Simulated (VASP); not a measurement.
# Which magnetic order does CeB2C2 take?

Wanted: the lowest of several collinear orders of CeB2C2. The start is a cell from a database of measured crystal structures.

Main program and level: VASP 6.6.1; PBEsol, DFT+U (Ce f 6 eV), spin-polarised, from moments of both signs; plane waves and PAW (Ce, B, C).

## Step 1: The structure

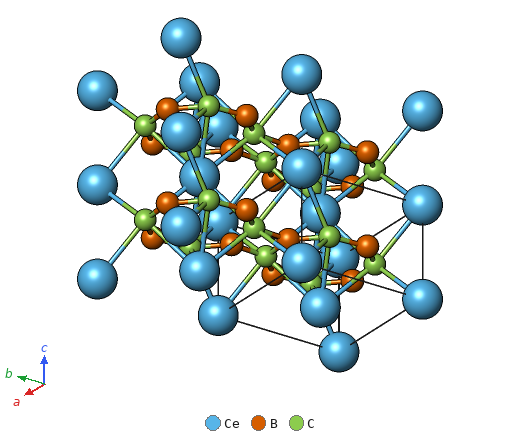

The cell as given, from a free direction (cerium blue, boron orange, carbon green). 1×2×2 cells are drawn. Some periodic images of atoms are drawn too.

Coordinates:

```
Ce B C
1.0
     5.39580    0.00000    0.00000
     0.00000    5.39580    0.00000
     0.00000    0.00000    3.84420
Ce B C
2 4 4
Direct
  0.00000 0.00000 0.00000
  0.50000 0.50000 0.00000
  0.36100 0.86100 0.50000
  0.13900 0.36100 0.50000
  0.63900 0.13900 0.50000
  0.86100 0.63900 0.50000
  0.16000 0.66000 0.50000
  0.34000 0.16000 0.50000
  0.84000 0.34000 0.50000
  0.66000 0.84000 0.50000
```

## Step 2: Magnetic order, 10 atoms

Each run starts from other signs of the moments at the same geometry and cutoff; gentle mixing helps it keep them. Any wave vector in a name is a fraction of the reciprocal vectors of the first cell as typed.

The input, INCAR:

```
SYSTEM = CeB2C2
PREC = Normal
ENCUT = 480
EDIFF = 1E-06
NELM = 150
ISMEAR = -1
SIGMA = 0.1
LREAL = .FALSE.
ALGO = Normal
GGA = PS
NBANDS = 38
ISPIN = 2
MAGMOM = 1 1 0 0 0 0 0 0 0 0
LDAU = .TRUE.
LDAUTYPE = 2
LDAUL = 3 -1 -1
LDAUU = 6 0 0
LDAUJ = 0 0 0
LDAUPRINT = 1
LASPH = .TRUE.
LMAXMIX = 6
AMIX = 0.2
BMIX = 1E-04
AMIX_MAG = 0.8
BMIX_MAG = 1E-04
LORBIT = 11
LWAVE = .FALSE.
LCHARG = .TRUE.
KPAR = 4
```

The input, POSCAR:

```
CeB2C2
1.0
    5.3958000000      0.0000000000      0.0000000000
    0.0000000000      5.3958000000      0.0000000000
    0.0000000000      0.0000000000      3.8442000000
Ce B C
2 4 4
Direct
    0.0000000000      0.0000000000      0.0000000000
    0.5000000000      0.5000000000      0.0000000000
    0.3610000000      0.8610000000      0.5000000000
    0.1390000000      0.3610000000      0.5000000000
    0.6390000000      0.1390000000      0.5000000000
    0.8610000000      0.6390000000      0.5000000000
    0.1600000000      0.6600000000      0.5000000000
    0.3400000000      0.1600000000      0.5000000000
    0.8400000000      0.3400000000      0.5000000000
    0.6600000000      0.8400000000      0.5000000000
```

The input, KPOINTS:

```
Automatic mesh
0
Gamma
6 6 10
0 0 0
```

The projector-augmented-wave data sets are Ce, B and C (PBE family, release 64).

Started as:

```bash
mpirun -np 4 vasp_std
```

The log of the run:

```text
[banner, memory and clock lines left out]
running    4 mpi-ranks, on    1 nodes
[...]
|                                                                             |
|               ----> ADVICE to this user running VASP <----                  |
|                                                                             |
|     You enforced a specific xc type in the INCAR file but a different       |
|     [... a line on the potential file left out ...]
|     I HOPE YOU KNOW WHAT YOU ARE DOING!                                     |
|                                                                             |

 LDA part: xc-table for (Slater+PW92), standard interpolation
 POSCAR, INCAR and KPOINTS ok, starting setup
[...]
entering main loop
       N       E                     dE             d eps       ncg     rms          rms(c)
DAV:   1     0.517126358976E+03    0.51713E+03   -0.20116E+04  9120   0.148E+03
DAV:   2     0.181224626004E+02   -0.49900E+03   -0.45304E+03 10750   0.328E+02
DAV:   3    -0.857860468209E+02   -0.10391E+03   -0.10057E+03 13212   0.154E+02
DAV:   4    -0.917775914987E+02   -0.59915E+01   -0.59244E+01 16032   0.411E+01
[...]
DAV:   8    -0.810139301303E+02    0.90519E+00   -0.37120E+00 15966   0.948E+00    0.126E+01
DAV:   9    -0.805603400578E+02    0.45359E+00   -0.13944E+00 15092   0.450E+00    0.122E+01
DAV:  10    -0.805452767110E+02    0.15063E-01   -0.70318E-02 14094   0.135E+00    0.120E+01
[... 130 further cycles ...]
DAV: 141    -0.794949507725E+02    0.13366E-01   -0.15286E-01 14588   0.125E+00    0.639E-01
DAV: 142    -0.794757346237E+02    0.19216E-01   -0.52953E-02 15300   0.702E-01    0.440E-01
DAV: 143    -0.794652137832E+02    0.10521E-01   -0.16215E-02 15726   0.327E-01    0.461E-01
DAV: 144    -0.794604898413E+02    0.47239E-02   -0.71375E-03 15446   0.199E-01    0.605E-01
[...]
DAV: 148    -0.794778988404E+02   -0.50099E-02   -0.95362E-03 14222   0.364E-01    0.101E+00
DAV: 149    -0.794772349004E+02    0.66394E-03   -0.65546E-04 15516   0.105E-01    0.107E+00
DAV: 150    -0.794770556827E+02    0.17922E-03   -0.39821E-05 14412   0.301E-02
|                                                                             |
|           W    W    AA    RRRRR   N    N  II  N    N   GGGG   !!!           |
|           W    W   A  A   R    R  NN   N  II  NN   N  G    G  !!!           |
|           W    W  A    A  R    R  N N  N  II  N N  N  G       !!!           |
|           W WW W  AAAAAA  RRRRR   N  N N  II  N  N N  G  GGG   !            |
|           WW  WW  A    A  R   R   N   NN  II  N   NN  G    G                |
|           W    W  A    A  R    R  N    N  II  N    N   GGGG   !!!           |
|                                                                             |
|     The electronic self-consistency was not achieved in the given           |
|     number of steps (NELM). The forces and other quantities evaluated       |
|     might not be reliable so examine the results carefully. If you find     |
|     spurious results, we suggest increasing NELM, if you were close to      |
|     convergence or switching to a different ALGO or adjusting the           |
|     density mixing parameters otherwise.                                    |
|                                                                             |

   1 F= -.79477056E+02 E0= -.79359887E+02  d E =-.234338E+00  mag=    -0.5509
```

The job ended after 7.3 min (4 MPI ranks of Intel Xeon 6975P-C (Granite Rapids), shared host; peak memory 1.7 GiB).

Lines that name or quote the potential files are left out of all logs, and their timing lines are given in words.

OUTCAR, selected parts (step 2):

```text
atom =   1  type =  1  l = 3

 onsite density matrix

spin component  1

  0.0138  0.0000  0.0000  0.0000  0.0013 -0.0000  0.0000
  0.0000  0.1205  0.0000 -0.0000  0.0000 -0.0855  0.0000
  0.0000  0.0000  0.0100 -0.0000  0.0000 -0.0000  0.0013
  0.0000 -0.0000 -0.0000  0.0128  0.0000 -0.0000  0.0000
  0.0013  0.0000  0.0000  0.0000  0.0100 -0.0000 -0.0000
 -0.0000 -0.0855 -0.0000 -0.0000 -0.0000  0.1117  0.0000
  0.0000  0.0000  0.0013  0.0000 -0.0000  0.0000  0.0138

spin component  2

  0.0154  0.0000 -0.0005  0.0000  0.0019 -0.0000  0.0000
  0.0000  0.1069  0.0000 -0.0000  0.0000  0.0983  0.0000
 -0.0005  0.0000  0.0115 -0.0000  0.0000 -0.0000  0.0019
  0.0000 -0.0000 -0.0000  0.1947  0.0000 -0.0000  0.0000
  0.0019  0.0000  0.0000  0.0000  0.0115 -0.0000  0.0005
 -0.0000  0.0983 -0.0000 -0.0000 -0.0000  0.1242  0.0000
  0.0000  0.0000  0.0019  0.0000  0.0005  0.0000  0.0154

 occupancies and eigenvectors

  o =  0.0096  v =  0.0028  0.0000 -0.9553 -0.0000 -0.0074 -0.0000  0.2955  0.0000  0.0000  0.0000  0.0000  0.0000  0.0000  0.0000      0.0000  0.0000  0.0000  0.0000  0.0000  0.0000  0.0000  0.0000  0.0000  0.0000  0.0000  0.0000  0.0000  0.0000
  o =  0.0096  v =  0.2955  0.0000  0.0074  0.0000 -0.9553  0.0000 -0.0028  0.0000  0.0000  0.0000  0.0000  0.0000  0.0000  0.0000      0.0000  0.0000  0.0000  0.0000  0.0000  0.0000  0.0000  0.0000  0.0000  0.0000  0.0000  0.0000  0.0000  0.0000
  o =  0.0107  v =  0.0000  0.0000  0.0000  0.0000  0.0000  0.0000  0.0000 -0.0878  0.0000 -0.9198  0.0000 -0.0173 -0.0000  0.3819      0.0000  0.0000  0.0000  0.0000  0.0000  0.0000  0.0000  0.0000  0.0000  0.0000  0.0000  0.0000  0.0000  0.0000
  o =  0.0107  v =  0.0000  0.0000  0.0000  0.0000  0.0000  0.0000  0.0000  0.3819 -0.0000  0.0173  0.0000 -0.9198  0.0000  0.0878      0.0000  0.0000  0.0000  0.0000  0.0000  0.0000  0.0000  0.0000  0.0000  0.0000  0.0000  0.0000  0.0000  0.0000
  o =  0.0128  v =  0.0000 -0.0000  0.0000 -1.0000  0.0000 -0.0000  0.0000  0.0000  0.0000  0.0000  0.0000  0.0000  0.0000  0.0000      0.0000  0.0000  0.0000  0.0000  0.0000  0.0000  0.0000  0.0000  0.0000  0.0000  0.0000  0.0000  0.0000  0.0000
  o =  0.0142  v = -0.0432 -0.0000  0.2951  0.0000 -0.0139 -0.0000  0.9544  0.0000  0.0000  0.0000  0.0000  0.0000  0.0000  0.0000      0.0000  0.0000  0.0000  0.0000  0.0000  0.0000  0.0000  0.0000  0.0000  0.0000  0.0000  0.0000  0.0000  0.0000
  o =  0.0142  v =  0.9544  0.0000  0.0139  0.0000  0.2951  0.0000  0.0432  0.0000  0.0000  0.0000  0.0000  0.0000  0.0000  0.0000      0.0000  0.0000  0.0000  0.0000  0.0000  0.0000  0.0000  0.0000  0.0000  0.0000  0.0000  0.0000  0.0000  0.0000
[...]
spin component 1
 k-point     1 :       0.0000    0.0000    0.0000
  band No.  band energies     occupation
    ...
     22       5.7174      1.00000
     23       6.1603      1.00000
     24       6.1603      1.00000
     25       6.7784      1.00000
     26       7.6463      0.99258
     27       8.3024      0.15915
     28       8.4704      0.03406
     29       9.2455      0.00002
     30       9.2455      0.00002
     31       9.3289      0.00001
    ...

 k-point     2 :       0.1667    0.0000    0.0000
  band No.  band energies     occupation
    ...
     22       5.8339      1.00000
     23       5.8853      1.00000
     24       6.1965      1.00000
     25       6.9263      0.99999
     26       7.3995      0.99937
     27       8.4404      0.04545
     28       8.5931      0.01023
     29       9.1136      0.00006
     30       9.2941      0.00001
     31       9.3649      0.00000
    ...

  Total       -3.7009762     -3.7009762     -7.5013615      0.0000000      0.0000000      0.0000000
  in kB      -52.9796656    -52.9796656   -107.3823776      0.0000000      0.0000000      0.0000000
  external PRESSURE =     -71.1139029 kB  Pullay stress =       0.0000000 kB

 POSITION                                       TOTAL-FORCE (eV/Angst)
 -----------------------------------------------------------------------------------
      0.00000      0.00000      0.00000         0.000000      0.000000      0.000000
      2.69790      2.69790      0.00000         0.000000      0.000000      0.000000
      1.94788      4.64578      1.92210         0.155761      0.155761      0.000000
      0.75002      1.94788      1.92210        -0.155761      0.155761      0.000000
      3.44792      0.75002      1.92210        -0.155761     -0.155761     -0.000000
      4.64578      3.44792      1.92210         0.155761     -0.155761     -0.000000
      0.86333      3.56123      1.92210         0.044063      0.044063     -0.000000
      1.83457      0.86333      1.92210        -0.044063      0.044063     -0.000000
      4.53247      1.83457      1.92210        -0.044063     -0.044063      0.000000
      3.56123      4.53247      1.92210         0.044063     -0.044063      0.000000
 -----------------------------------------------------------------------------------
    total drift:                               -0.000000      0.000000     -0.000000

  FREE ENERGIE OF THE ION-ELECTRON SYSTEM (eV)
  ---------------------------------------------------
  free  energy   TOTEN  =       -79.4770556827 eV

  energy  without entropy=      -79.2427179084  energy(sigma->0) =      -79.35988680

 magnetization (x)
# of ion       s       p       d       f       tot
--------------------------------------------------
    1       -0.000   0.001  -0.035  -0.281  -0.315
    2       -0.000   0.001  -0.035  -0.281  -0.315
    3       -0.001  -0.005   0.000   0.000  -0.006
    4       -0.001  -0.005   0.000   0.000  -0.006
    5       -0.001  -0.005   0.000   0.000  -0.006
    6       -0.001  -0.005   0.000   0.000  -0.006
    7        0.001   0.009   0.000   0.000   0.010
    8        0.001   0.009   0.000   0.000   0.010
    9        0.001   0.009   0.000   0.000   0.010
   10        0.001   0.009   0.000   0.000   0.010
--------------------------------------------------
tot          0.001   0.019  -0.070  -0.561  -0.612

[... 24 further parts left out ...]
[key lines of the parts left out:]
E-fermi :   8.1359
```

The electronic loop did not meet EDIFF within NELM cycles, so this run is left out of the comparison.

## Getting the failed run to converge

The single point in step 2 didn't reach self-consistency in the 150 steps that NELM allowed. Late in its longest cycle it stood at:

```text
DAV: 148    -0.794778988404E+02   -0.50099E-02   -0.95362E-03 14222   0.364E-01    0.101E+00
DAV: 149    -0.794772349004E+02    0.66394E-03   -0.65546E-04 15516   0.105E-01    0.107E+00
DAV: 150    -0.794770556827E+02    0.17922E-03   -0.39821E-05 14412   0.301E-02
```

VASP says so:

```text
 -----------------------------------------------------------------------------
|                                                                             |
|           W    W    AA    RRRRR   N    N  II  N    N   GGGG   !!!           |
|           W    W   A  A   R    R  NN   N  II  NN   N  G    G  !!!           |
|           W    W  A    A  R    R  N N  N  II  N N  N  G       !!!           |
|           W WW W  AAAAAA  RRRRR   N  N N  II  N  N N  G  GGG   !            |
|           WW  WW  A    A  R   R   N   NN  II  N   NN  G    G                |
|           W    W  A    A  R    R  N    N  II  N    N   GGGG   !!!           |
|                                                                             |
|     The electronic self-consistency was not achieved in the given           |
|     number of steps (NELM). The forces and other quantities evaluated       |
|     might not be reliable so examine the results carefully. If you find     |
|     spurious results, we suggest increasing NELM, if you were close to      |
|     convergence or switching to a different ALGO or adjusting the           |
|     density mixing parameters otherwise.                                    |
|                                                                             |
 -----------------------------------------------------------------------------
```

The new tries, beside the failed run:

| run | outcome | wall time |
| --- | --- | --- |
| first run | not converged after 150 cycles | 7.3 min |
| the same settings | not converged after 150 cycles | 17 min |
| more electronic steps | converged after 199 cycles | 23 min |

The first run was on 4 MPI ranks of Intel Xeon 6975P-C (Granite Rapids), shared host. The new runs used another build of VASP 6.6.1, on 4 MPI ranks of AMD EPYC (Zen 3) in a virtual machine, shared host. The input that worked differs from the first in these lines:

```diff
-NELM = 150
+NELM = 400
```

Started by `mpirun -np 4 vasp_std`, it ends with:

```text
DAV: 197    -0.797784320911E+02   -0.70520E-05   -0.37844E-05 10652   0.282E-02    0.288E-02
DAV: 198    -0.797784306628E+02    0.14283E-05   -0.27326E-05 12232   0.295E-02    0.302E-02
DAV: 199    -0.797784305231E+02    0.13968E-06   -0.28765E-06  8964   0.917E-03
   1 F= -.79778431E+02 E0= -.79676029E+02  d E =-.204804E+00  mag=     0.1490
```

Among its results: energy -79.6760 eV; no gap; pressure -4.78 GPa; moment of the cell 0.149 μB. It met EDIFF with the density's residual, rms(c), still at 0.003, so the density is only roughly settled. The atoms that started with a large moment end with +0.05 and +0.05 μB, so the moments have collapsed. A cycle that is hard to converge can have several self-consistent states close together, and this doesn't show that it found the lowest.

(Part 1 of 3 ends here.)

[Lines on the potential files, build, host, timing and source positions are cut from VASP's logs without a mark.]

[Logs are printed without paths, hosts, clocks, repeated set-up lines and the standing remarks that a program may print on its own settings, such as how far it seeks lower states.]

[Hosts, paths, dates, database ids (printed as entryN), source tags and the programs' standing remarks are cut or masked in the printed files.]

[Runs that stopped without an error message from VASP are left out.]

[In band tables of VASP the shares of atoms and orbitals are scaled to a sum of 1 inside the atoms' spheres.]
